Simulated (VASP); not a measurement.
## Geometry relaxation, with input and output: Al6Ir (part 2 of 4)

Al6Ir (F-43m, 7 atoms in the cell); Kohn-Sham DFT of a periodic cell, PBE, VASP PAW PBE potentials, recommended, no spin polarisation (VASP 6.6.1); cutoff 520 eV, 4×4×4 k-mesh, Gaussian smearing of 0.15 eV. The structure was made by a generator; it need not be a known phase.

Geometry of the input (Å; fractional positions):
```
0.0000  3.8657  3.8657
3.8657  0.0000  3.8657
3.8657  3.8657  0.0000
Al 0.5688  0.9312  0.9312
Al 0.9312  0.5688  0.5688
Al 0.9312  0.9312  0.5688
Al 0.5688  0.5688  0.9312
Al 0.5688  0.9312  0.5688
Al 0.9312  0.5688  0.9312
Ir 0.0000  0.0000  0.0000
```

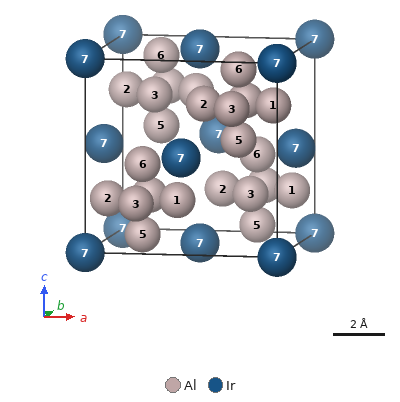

Figure 1. The structure as given in the input (spheres-only view of the cell 4 times as large as that of the calculation, set on its symmetry axes, seen slightly off an axis; atoms are numbered from 1 in the order of the input).

OSZICAR, continued
```
RMM:  12    -0.316547161063E+02   -0.34527E-04   -0.43469E-04   194   0.114E-01
   7 F= -.31654716E+02 E0= -.31625321E+02  d E =-.438315E+01
       N       E                     dE             d eps       ncg     rms          rms(c)
DAV:   1    -0.325267232471E+02   -0.87204E+00   -0.11747E+01   343   0.415E+01    0.597E+00
RMM:   2    -0.322804579941E+02    0.24627E+00   -0.92144E+00   284   0.232E+01    0.431E+00
RMM:   3    -0.319064769844E+02    0.37398E+00   -0.12082E+00   272   0.143E+01    0.104E+00
RMM:   4    -0.318736113736E+02    0.32866E-01   -0.22591E-01   286   0.237E+00    0.484E-01
RMM:   5    -0.318722178589E+02    0.13935E-02   -0.10110E-01   290   0.131E+00    0.306E-01
RMM:   6    -0.318701741419E+02    0.20437E-02   -0.13626E-02   284   0.100E+00    0.158E-01
RMM:   7    -0.318706255245E+02   -0.45138E-03   -0.46252E-03   301   0.388E-01    0.939E-02
RMM:   8    -0.318706226175E+02    0.29070E-05   -0.64620E-04   207   0.141E-01
   8 F= -.31870623E+02 E0= -.31838275E+02  d E =-.459906E+01
       N       E                     dE             d eps       ncg     rms          rms(c)
DAV:   1    -0.319393616588E+02   -0.68736E-01   -0.10319E+00   355   0.124E+01    0.157E+00
RMM:   2    -0.319168792425E+02    0.22482E-01   -0.58579E-01   281   0.593E+00    0.965E-01
RMM:   3    -0.318939345212E+02    0.22945E-01   -0.81226E-02   273   0.354E+00    0.206E-01
RMM:   4    -0.318936627393E+02    0.27178E-03   -0.20620E-02   286   0.612E-01    0.106E-01
RMM:   5    -0.318939171482E+02   -0.25441E-03   -0.35308E-03   299   0.310E-01    0.459E-02
RMM:   6    -0.318939063901E+02    0.10758E-04   -0.54681E-04   208   0.132E-01
   9 F= -.31893906E+02 E0= -.31861912E+02  d E =-.462234E+01
       N       E                     dE             d eps       ncg     rms          rms(c)
DAV:   1    -0.319051461145E+02   -0.11229E-01   -0.23882E-01   327   0.596E+00    0.770E-01
RMM:   2    -0.318981042380E+02    0.70419E-02   -0.14835E-01   282   0.297E+00    0.480E-01
RMM:   3    -0.318925757240E+02    0.55285E-02   -0.18823E-02   272   0.176E+00    0.111E-01
RMM:   4    -0.318924161023E+02    0.15962E-03   -0.35562E-03   281   0.284E-01    0.518E-02
RMM:   5    -0.318924527003E+02   -0.36598E-04   -0.67909E-04   205   0.139E-01
  10 F= -.31892453E+02 E0= -.31860388E+02  d E =-.462089E+01
       N       E                     dE             d eps       ncg     rms          rms(c)
DAV:   1    -0.320861938374E+02   -0.19378E+00   -0.34447E+00   289   0.114E+01    0.107E+00
RMM:   2    -0.320377200480E+02    0.48474E-01   -0.26098E-01   274   0.368E+00    0.427E-01
RMM:   3    -0.320335997784E+02    0.41203E-02   -0.50230E-02   276   0.242E+00    0.232E-01
RMM:   4    -0.320344899870E+02   -0.89021E-03   -0.17073E-02   296   0.934E-01    0.858E-02
RMM:   5    -0.320346407910E+02   -0.15080E-03   -0.28747E-03   301   0.458E-01    0.878E-02
RMM:   6    -0.320346825740E+02   -0.41783E-04   -0.58657E-04   222   0.172E-01
  11 F= -.32034683E+02 E0= -.32004690E+02  d E =-.142230E+00
       N       E                     dE             d eps       ncg     rms          rms(c)
DAV:   1    -0.320958362264E+02   -0.61195E-01   -0.22005E+00   290   0.916E+00    0.864E-01
RMM:   2    -0.320638989921E+02    0.31937E-01   -0.17521E-01   276   0.305E+00    0.367E-01
RMM:   3    -0.320610938735E+02    0.28051E-02   -0.33670E-02   278   0.202E+00    0.181E-01
RMM:   4    -0.320617240673E+02   -0.63019E-03   -0.11052E-02   297   0.726E-01    0.753E-02
RMM:   5    -0.320618083270E+02   -0.84260E-04   -0.17747E-03   293   0.367E-01    0.730E-02
RMM:   6    -0.320618469225E+02   -0.38596E-04   -0.40630E-04   212   0.146E-01
  12 F= -.32061847E+02 E0= -.32032258E+02  d E =-.169394E+00
       N       E                     dE             d eps       ncg     rms          rms(c)
DAV:   1    -0.320635951848E+02   -0.17869E-02   -0.50036E-02   307   0.132E+00    0.127E-01
RMM:   2    -0.320628194213E+02    0.77576E-03   -0.38643E-03   280   0.452E-01    0.589E-02
RMM:   3    -0.320627550700E+02    0.64351E-04   -0.78612E-04   266   0.297E-01
  13 F= -.32062755E+02 E0= -.32033171E+02  d E =-.170302E+00
       N       E                     dE             d eps       ncg     rms          rms(c)
DAV:   1    -0.322145813296E+02   -0.15176E+00   -0.27860E+00   340   0.197E+01    0.249E+00
RMM:   2    -0.321311854995E+02    0.83396E-01   -0.17164E+00   287   0.965E+00    0.164E+00
RMM:   3    -0.320666529608E+02    0.64533E-01   -0.21028E-01   272   0.555E+00    0.564E-01
RMM:   4    -0.320685444608E+02   -0.18915E-02   -0.43602E-02   279   0.921E-01    0.451E-01
RMM:   5    -0.320681772941E+02    0.36717E-03   -0.11994E-02   286   0.661E-01    0.205E-01
RMM:   6    -0.320678724191E+02    0.30487E-03   -0.18250E-03   274   0.379E-01    0.613E-02
RMM:   7    -0.320678534819E+02    0.18937E-04   -0.68972E-04   213   0.157E-01
  14 F= -.32067853E+02 E0= -.32038373E+02  d E =-.509841E-02
       N       E                     dE             d eps       ncg     rms          rms(c)
DAV:   1    -0.321035490875E+02   -0.35677E-01   -0.54359E-01   356   0.870E+00    0.119E+00
RMM:   2    -0.320891825556E+02    0.14367E-01   -0.39937E-01   288   0.467E+00    0.770E-01
RMM:   3    -0.320741537937E+02    0.15029E-01   -0.49076E-02   272   0.269E+00    0.181E-01
RMM:   4    -0.320737633517E+02    0.39044E-03   -0.11373E-02   281   0.494E-01    0.909E-02
RMM:   5    -0.320739382088E+02   -0.17486E-03   -0.25753E-03   271   0.253E-01    0.380E-02
RMM:   6    -0.320739198582E+02    0.18351E-04   -0.30879E-04   170   0.102E-01
  15 F= -.32073920E+02 E0= -.32044356E+02  d E =-.111648E-01
```

Parts of OUTCAR
```
SYSTEM = Al6Ir
   EDIFF = 1E-4
   EDIFFG = -0.08
   ENCUT = 520
   GGA = PE
   IBRION = 2
   ISIF = 3
   ISMEAR = 0
   LASPH = .True.
   LREAL = .False.
   NELM = 60
   NSW = 24
   PREC = Normal

 ion  position               nearest neighbor table
   1  0.569  0.931  0.931-   3 1.98   4 1.98   5 1.98   6 1.98   7 2.78   7 2.78   2 2.80
   2  0.931  0.569  0.569-   3 1.98   4 1.98   5 1.98   6 1.98   7 2.78   7 2.78   1 2.80
   3  0.931  0.931  0.569-   1 1.98   2 1.98   5 1.98   6 1.98   7 2.78   7 2.78   4 2.80
   4  0.569  0.569  0.931-   1 1.98   2 1.98   5 1.98   6 1.98   7 2.78   7 2.78   3 2.80
   5  0.569  0.931  0.569-   1 1.98   2 1.98   3 1.98   4 1.98   7 2.78   7 2.78   6 2.80
   6  0.931  0.569  0.931-   1 1.98   2 1.98   3 1.98   4 1.98   7 2.78   7 2.78   5 2.80
   7  0.000  0.000  0.000-   1 2.78   4 2.78   5 2.78   2 2.78   4 2.78   6 2.78   2 2.78   3 2.78
                             5 2.78   1 2.78   3 2.78   6 2.78

  LATTYP: Found a face centered cubic cell.
 ALAT       =     7.7314127600

  Lattice vectors:

 A1 = (   0.0000000000,   3.8657063800,   3.8657063800)
 A2 = (   3.8657063800,   0.0000000000,   3.8657063800)
 A3 = (   3.8657063800,   3.8657063800,   0.0000000000)

Analysis of symmetry for initial positions (statically):
=====================================================================
 Subroutine PRICEL returns:
 Original cell was already a primitive cell.

 Routine SETGRP: Setting up the symmetry group for a
 face centered cubic supercell.

 Subroutine GETGRP returns: Found 24 space group operations
 (whereof 24 operations were pure point group operations)
 out of a pool of 48 trial point group operations.

The static configuration has the point symmetry T_d .

Analysis of symmetry for dynamics (positions and initial velocities):
=====================================================================
 Subroutine PRICEL returns:
 Original cell was already a primitive cell.

 Routine SETGRP: Setting up the symmetry group for a
 face centered cubic supercell.

 Subroutine GETGRP returns: Found 24 space group operations
 (whereof 24 operations were pure point group operations)
 out of a pool of 48 trial point group operations.

The dynamic configuration has the point symmetry T_d .

 Subroutine INISYM returns: Found 24 space group operations
 (whereof 24 operations are pure point group operations),
 and found     1 'primitive' translations

----------------------------------------------------------------------------------------

                                     Primitive cell

  volume of cell :     115.5358

  direct lattice vectors                    reciprocal lattice vectors
     0.000000000  3.865706380  3.865706380    -0.129342467  0.129342467  0.129342467
     3.865706380  0.000000000  3.865706380     0.129342467 -0.129342467  0.129342467
     3.865706380  3.865706380  0.000000000     0.129342467  0.129342467 -0.129342467

  length of vectors
     5.466934391  5.466934391  5.466934391     0.224027724  0.224027724  0.224027724

  position of ions in fractional coordinates (direct lattice)
     0.568829820  0.931170180  0.931170180
     0.931170180  0.568829820  0.568829820
     0.931170180  0.931170180  0.568829820
     0.568829820  0.568829820  0.931170180
     0.568829820  0.931170180  0.568829820
     0.931170180  0.568829820  0.931170180
     0.000000000  0.000000000  0.000000000

  ion indices of the primitive-cell ions
   primitive index   ion index
                 1           1
                 2           2
                 3           3
                 4           4
                 5           5
                 6           6
                 7           7

----------------------------------------------------------------------------------------

 KPOINTS: k-points

Automatic generation of k-mesh.
 Grid dimensions read from file:
 generate k-points for:    4    4    4

 Generating k-lattice:

  Cartesian coordinates                     Fractional coordinates (reciprocal lattice)
    -0.032335617  0.032335617  0.032335617     0.250000000  0.000000000  0.000000000
     0.032335617 -0.032335617  0.032335617     0.000000000  0.250000000  0.000000000
     0.032335617  0.032335617 -0.032335617     0.000000000  0.000000000  0.250000000

  Length of vectors
     0.056006931  0.056006931  0.056006931

  Shift w.r.t. Gamma in fractional coordinates (k-lattice)
     0.000000000  0.000000000  0.000000000

 Subroutine IBZKPT returns following result:
 ===========================================

 Found      8 irreducible k-points:

 Following reciprocal coordinates:
            Coordinates               Weight
  0.000000  0.000000  0.000000      1.000000
  0.250000  0.000000  0.000000      8.000000
  0.500000  0.000000  0.000000      4.000000
  0.250000  0.250000  0.000000      6.000000
  0.500000  0.250000  0.000000     24.000000
 -0.250000  0.250000  0.000000     12.000000
  0.500000  0.500000  0.000000      3.000000
 -0.250000  0.500000  0.250000      6.000000
   k-points           NKPTS =      8   k-points in BZ     NKDIM =      8   number of bands    NBANDS=     17
   number of dos      NEDOS =    301   number of ions     NIONS =      7
   total plane-waves  NPLWV =  27000
   dimension x,y,z NGX =    30 NGY =   30 NGZ =   30
   dimension x,y,z NGXF=    60 NGYF=   60 NGZF=   60
   ions per type =               6   1
   NGX,Y,Z   is equivalent  to a cutoff of   9.12,  9.12,  9.12 a.u.
   NGXF,Y,Z  is equivalent  to a cutoff of  18.25, 18.25, 18.25 a.u.
 SYSTEM =  Al6Ir
   PREC   = normal    normal or accurate (medium, high low for compatibility)
   ISTART =      0    job   : 0-new  1-cont  2-samecut
   ICHARG =      2    charge: 1-file 2-atom 10-const
   ISPIN  =      1    spin polarized calculation?
   LNONCOLLINEAR =      F non collinear calculations
   LSORBIT =      F    spin-orbit coupling
   LASPH  =      T    aspherical Exc in radial PAW
   ENCUT  =  520.0 eV  38.22 Ry    6.18 a.u.  10.16 10.16 10.16*2*pi/ulx,y,z
   NELM   =     60;   NELMIN=  2; NELMDL= -5     # of ELM steps
   EDIFF  = 0.1E-03   stopping-criterion for ELM
   LREAL  =      F    real-space projection
   EDIFFG = -.8E-01   stopping-criterion for IOM
   NSW    =     24    number of steps for IOM
   IBRION =      2    ionic relax: 0-MD 1-quasi-New 2-CG
   NFREE  =      1    steps in history (QN), initial steepest desc. (CG)
   ISIF   =      3    stress and relaxation
   ISYM   =      2    0-nonsym 1-usesym 2-fastsym
   POTIM  = 0.5000    time-step for ionic-motion
   TEBEG  =    0.0;   TEEND  =   0.0 temperature during run
   PSTRESS=    0.0 pullay stress
   NELECT =      27.0000    total number of electrons
   NUPDOWN=      -1.0000    fix difference up-down
   EMIN   =  10.00;   EMAX   =-10.00  energy-range for DOS
   EFERMI =   0.00;   METHOD = LEGACY
   ISMEAR =     0;   SIGMA  =   0.15  broadening in eV -4-tet -1-fermi 0-gaus
   EFERMI_NEDOS =   21; number of points for ismear=-14 and -15
   IALGO  =     68    algorithm
   IMIX   =      4    mixing-type and parameters
     AMIX     =   0.40;   BMIX     =  1.00
     AMIX_MAG =   1.60;   BMIX_MAG =  1.00
  volume/ion in A,a.u.               =      16.51       111.38
  Fermi-wavevector in a.u.,A,eV,Ry     =   1.008379  1.905560 13.834794  1.016829
  Thomas-Fermi vector in A             =   2.141242
   LORBIT       =      0    0 simple, 1 ext, 2 COOP (PROOUT), +10 PAW based schemes
   GGA     = PE    functional components
   LHFCALC =     F    Hartree Fock is set to
   AEXX    =    0.0000 exact exchange contribution
   IVDW    =     0    specifies the selected vdW correction
   LEPSILON=     F    determine dielectric tensor
   LRPA    =     F    only Hartree local field effects (RPA)
 conjugate gradient relaxation of ions
 non-spin polarized calculation
 RMM-DIIS sequential band-by-band and
 Gauss-broadening in eV      SIGMA  =   0.15
  energy-cutoff  :      520.00
  volume of cell :      115.54
 maximum number of plane-waves:      3138
   NGX = 21   NGY = 21   NGZ = 21

--------------------------------------- Ionic step        1  -------------------------------------------

 number of electron      27.0000002 magnetization

 Free energy of the ion-electron system (eV)
  ---------------------------------------------------
  ext. energy  EPLUGINS =         0.00000000
  ---------------------------------------------------
  free energy    TOTEN  =        -9.18585032 eV

  energy without entropy =       -9.13756849  energy(sigma->0) =       -9.16170941

------------------------ aborting loop because EDIFF is reached ----------------------------------------

  FORCE on cell =-STRESS in cart. coord.  units (eV):
  Direction    XX          YY          ZZ          XY          YZ          ZX
  --------------------------------------------------------------------------------------
  -------------------------------------------------------------------------------------
  Total       50.6601027     50.6601027     50.6601027      0.0000000     -0.0000000      0.0000000
  in kB      702.5222129    702.5222129    702.5222129      0.0000000     -0.0000000      0.0000000
  external PRESSURE =     702.5222129 kB  Pullay stress =       0.0000000 kB

 VOLUME and BASIS-vectors are now :
 -----------------------------------------------------------------------------
  energy-cutoff  :      520.00
  volume of cell :      115.54
      direct lattice vectors                 reciprocal lattice vectors
     0.000000000  3.865706380  3.865706380    -0.129342467  0.129342467  0.129342467
     3.865706380  0.000000000  3.865706380     0.129342467 -0.129342467  0.129342467
     3.865706380  3.865706380  0.000000000     0.129342467  0.129342467 -0.129342467

 POSITION                                       TOTAL-FORCE (eV/Angst)
 -----------------------------------------------------------------------------------
      7.19926      5.79856      5.79856        21.822163      0.000000      0.000000
      4.39786      5.79856      5.79856       -21.822163      0.000000      0.000000
      5.79856      5.79856      7.19926         0.000000      0.000000     21.822163
      5.79856      5.79856      4.39786         0.000000      0.000000    -21.822163
      5.79856      4.39786      5.79856         0.000000    -21.822163      0.000000
      5.79856      7.19926      5.79856         0.000000     21.822163      0.000000
      0.00000      0.00000      0.00000         0.000000      0.000000      0.000000
 -----------------------------------------------------------------------------------
    total drift:                               -0.000001     -0.000001     -0.000001

  FREE ENERGIE OF THE ION-ELECTRON SYSTEM (eV)
  ---------------------------------------------------
  free  energy   TOTEN  =        -9.1858503187 eV

  energy  without entropy=       -9.1375684943  energy(sigma->0) =       -9.16170941

--------------------------------------- Ionic step        2  -------------------------------------------

 number of electron      26.9999961 magnetization

------------------------ aborting loop because EDIFF is reached ----------------------------------------
```

(Continued in part 3 of 4.)

The PBE cell relaxation behind this (7 atoms in its input) took 1.7 min on one MPI rank of Intel Xeon Platinum 8488C (Sapphire Rapids). The command was `mpirun -np 1 vasp_std > vasp.out`. The host was shared with other jobs, which can slow a run.

A second look at the settings:

The output of the VASP run above holds a warning:

```
Your highest band is occupied at some k-points! Unless you are
performing a calculation for an insulator or semiconductor, without
unoccupied bands, you have included TOO FEW BANDS!! Please increase
the parameter NBANDS in file INCAR to ensure that the highest band
is unoccupied at all k-points. It is always recommended to include
a few unoccupied bands to accelerate the convergence of
molecular-dynamics runs (even for insulators or semiconductors),
since the presence of unoccupied bands improves wavefunction
prediction and helps to suppress 'band-crossings'.
```

With 17 bands the highest one wasn't always empty. A run without an empty band can't tell whether further states should be occupied, and if they should, its results are off.

The run was repeated with this line in the INCAR, all else as before:

```
NBANDS = 24
```

The warning no longer appears.

|  | first run | second run |
| --- | --- | --- |
| energy per atom, σ → 0 (eV) | -4.5778 | -4.5777 |

Here the values hardly move, which could only be known by checking.

Both runs used VASP 6.6.1, the later one in a build with local bug fixes. The second took 112 s on one core of an Intel Xeon 6975P-C, on a shared host.
